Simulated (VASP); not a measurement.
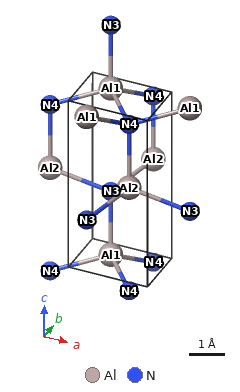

Crystalline AlN (set up in P6_3mc), before the relaxation. Style: ball-and-stick. Shown: the cell of the calculation, slightly off an axis.

The run lets cell and atoms move.

All numbers below come from Kohn-Sham DFT of a periodic cell, PBE, VASP PAW PBE potentials, recommended (VASP 6.6.1).

Input file:
```
  PREC = Accurate
  ENCUT = 350
  EDIFF = 1E-7
  ISMEAR = 0
  SIGMA = 0.02
  LREAL = False
  LASPH = True
  NELM = 60
  ALGO = Normal
  ISIF = 3
  LWAVE = False
  LCHARG = False
  GGA = PE
  IBRION = 2
  NSW = 80
  EDIFFG = -0.002
  KPAR = 4
```

Launched with:
```bash
cat potpaw_PBE.64/Al/POTCAR potpaw_PBE.64/N/POTCAR > POTCAR
mpirun -np 4 vasp_std > vasp.out
```

The structure:
```xyz
4
Lattice="3.1130 0.0000 0.0000 -1.5565 2.6959 0.0000 0.0000 0.0000 4.9810" Properties=species:S:1:pos:R:3 pbc="T T T"
Al    0.0000    1.7973    0.0000
Al    1.5565    0.8986    2.4905
N     0.0000    1.7973    1.8928
N     1.5565    0.8986    4.3833
```

Predict the outcome.

The largest moves relative to the cell, 0.006 Å, are those of Al1, Al2, N3 and N4. Al1 goes along −c. Largest moves by element: Al 0.006 Å, N 0.006 Å. Cell: a = b 3.113 → 3.088 Å (−0.8 %), c 4.981 → 4.938 Å (−0.9 %). Volume −2.4 %. Among the contacts that change: Al1–N4 1.894 → 1.875 Å, Al1–N3 1.893 → 1.888 Å. The space group stays P6_3mc (No. 186). After 7 geometry steps the energy has fallen by 5.2 meV per atom. The largest force component goes from 0.13 to 0.0015 eV/Å. The pressure goes from −5.94 to −0.02 GPa. At step 1 the optimiser overshot: the energy rose above the start, and later steps came back.

After the run, drawn alike:

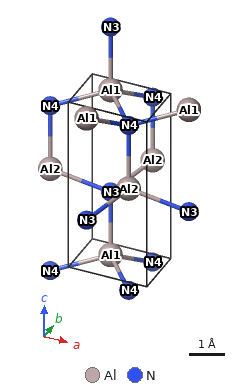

The PBE cell relaxation behind this (4 atoms in its input) took 35 s of wall time on 4 MPI ranks of AMD EPYC 7R43 (Zen 3). The host was shared with other jobs, which can slow a run.

A closer look at the VASP input:

There is a fault in the input of the VASP run above. ENCUT = 350 eV lies below the default cutoff (ENMAX) of the N potential. An incomplete basis shows most in the stress, where it acts as a false pressure (Pulay stress), and so also in a relaxed cell. The usual choice for stresses is about 1.3 times the largest ENMAX.

The run was repeated with this line in the INCAR, and nothing else changed:

```
ENCUT = 520
```

|  | first run | second run |
| --- | --- | --- |
| relaxed volume per atom (Å³) | 10.20 | 10.63 |
| relaxed length of the first cell vector (Å) | 3.088 | 3.129 |
| relaxed length of the third cell vector (Å) | 4.938 | 5.016 |
| gap on the k mesh (eV) | 4.38 | 4.06 |

With the change the relaxed volume per atom grows by 0.43 Å³ (4.2 %) and the gap falls by 0.32 eV. As far as this setting goes, the second run's values are the better ones. The other settings and the input cell are as before, and weren't tested. The table's cell vectors are those of the input file, which needn't be the axes named or drawn above.

Both runs used VASP 6.6.1, the later one in a build with local bug fixes that don't change this comparison. The second took 58 s on one core of an Intel Xeon 6975P-C, on a shared host.
